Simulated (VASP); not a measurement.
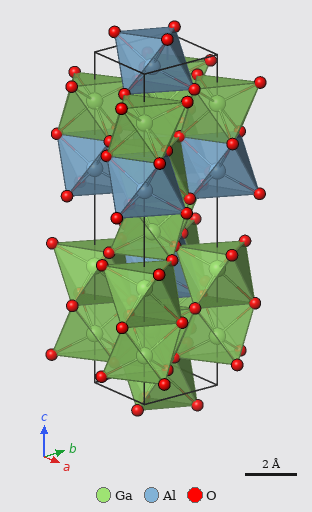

Crystalline AlGa₃O₆ (a generated structure, set up in R3), before the relaxation. A polyhedral model of the conventional cell (3 times the calculation's cell), seen slightly off an axis. Lengths and directions refer to the drawn axes.

The run lets cell and atoms move.

Theory: Kohn-Sham DFT of a periodic cell, LDA, VASP PAW LDA potentials, recommended (VASP 6.6.1).

Input file:
```
SYSTEM = AlGa3O6
PREC = Accurate
ENCUT = 300
EDIFF = 1E-7
ISMEAR = 0
SIGMA = 0.02
LREAL = .FALSE.
LASPH = .TRUE.
NELM = 100
ALGO = Normal
ISIF = 3
LWAVE = .FALSE.
LCHARG = .FALSE.
GGA = CA
IBRION = 2
NSW = 60
EDIFFG = -0.01
KPAR = 4
```

Command:
```bash
cat potpaw_LDA.64/Ga_d/POTCAR potpaw_LDA.64/Al/POTCAR potpaw_LDA.64/O/POTCAR > POTCAR
mpirun -np 4 vasp_std > vasp.out
```

The structure:
```
Ga Al O
1.0
    -2.46588    4.27103    0.00000
    -4.93176    0.00000    0.00000
    -2.46588    1.42368    4.48740
Ga Al O
3 1 6
Direct
  0.35210 0.35210 0.94371
  0.14790 0.14790 0.55629
  0.85210 0.85210 0.44371
  0.64790 0.64790 0.05629
  0.25000 0.55615 0.25000
  0.44385 0.05615 0.75000
  0.55615 0.94385 0.25000
  0.94385 0.25000 0.25000
  0.05615 0.75000 0.75000
  0.75000 0.44385 0.75000
```

Q: Predict the outcome.

A: Over 16 geometry steps the energy falls by 2.382 eV per cell of the calculation. The largest force component goes from 0.89 to 0.0059 eV/Å. Pressure: −52.70 GPa at the start and 0.02 GPa at the end. A Ga atom moves most relative to the cell: 0.10 Å along +c. By element the largest moves are Ga 0.10 Å, O 0.07 Å, Al 0.02 Å. The volume changes by −12.6 %, with a = b 4.932 → 4.745 Å (−3.8 %), c 13.462 → 12.711 Å (−5.6 %). Near-neighbour distances that change, for instance: Al–O 2.042 → 1.877 Å, Al–O 1.923 → 1.795 Å, Ga–O 1.923 → 1.845 Å, Ga–O 2.042 → 1.984 Å. Bond angles that change, for instance: O–Ga–O 164.2° → 157.1°, Ga–O–Ga 132.2° → 126.6°, O–Ga–O 79.6° → 74.6°. The space group stays R3 (No. 146). At step 1 the optimiser overshot: the energy rose above the start, and later steps came back. The volume changes by over a tenth within one run on a fixed set of plane waves, so the end point should be relaxed again from the new cell.

After the run, drawn alike:

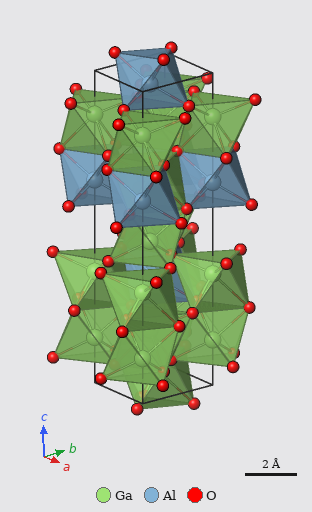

The LDA cell relaxation behind this (10 atoms in its input) took 67 s of wall time on 4 MPI ranks of Intel Xeon Platinum 8259CL (Skylake/Cascade Lake). The host was shared with other jobs, which can slow a run.

Follow-up:

A setting needs another look in the VASP run above. ENCUT = 300 eV lies below the default cutoff (ENMAX) of the O potential. An incomplete basis shows most in the stress, where it acts as a false pressure (Pulay stress), and so also in a relaxed cell. The usual choice for stresses is about 1.3 times the largest ENMAX.

The run was repeated with this line in the INCAR, and nothing else changed:

```
ENCUT = 520
```

|  | first run | second run |
| --- | --- | --- |
| relaxed volume per atom (Å³) | 8.26 | 9.20 |
| relaxed length of the first cell vector (Å) | 4.745 | 4.908 |
| relaxed length of the third cell vector (Å) | 5.046 | 5.240 |
| gap on the k mesh (eV) | 4.83 | 3.68 |

With the change the gap falls by 1.15 eV and the relaxed volume per atom grows by 0.94 Å³ (11 %). As far as this setting goes, the second run's values are the better ones. The other settings and the input cell are as before, and weren't tested. The table's cell vectors are those of the input file, which needn't be the axes named or drawn above.

Both runs used VASP 6.6.1, the later one in a build with local bug fixes that don't change this comparison. The second took 221 s on one core of an Intel Xeon Platinum 8259CL, on a shared host.
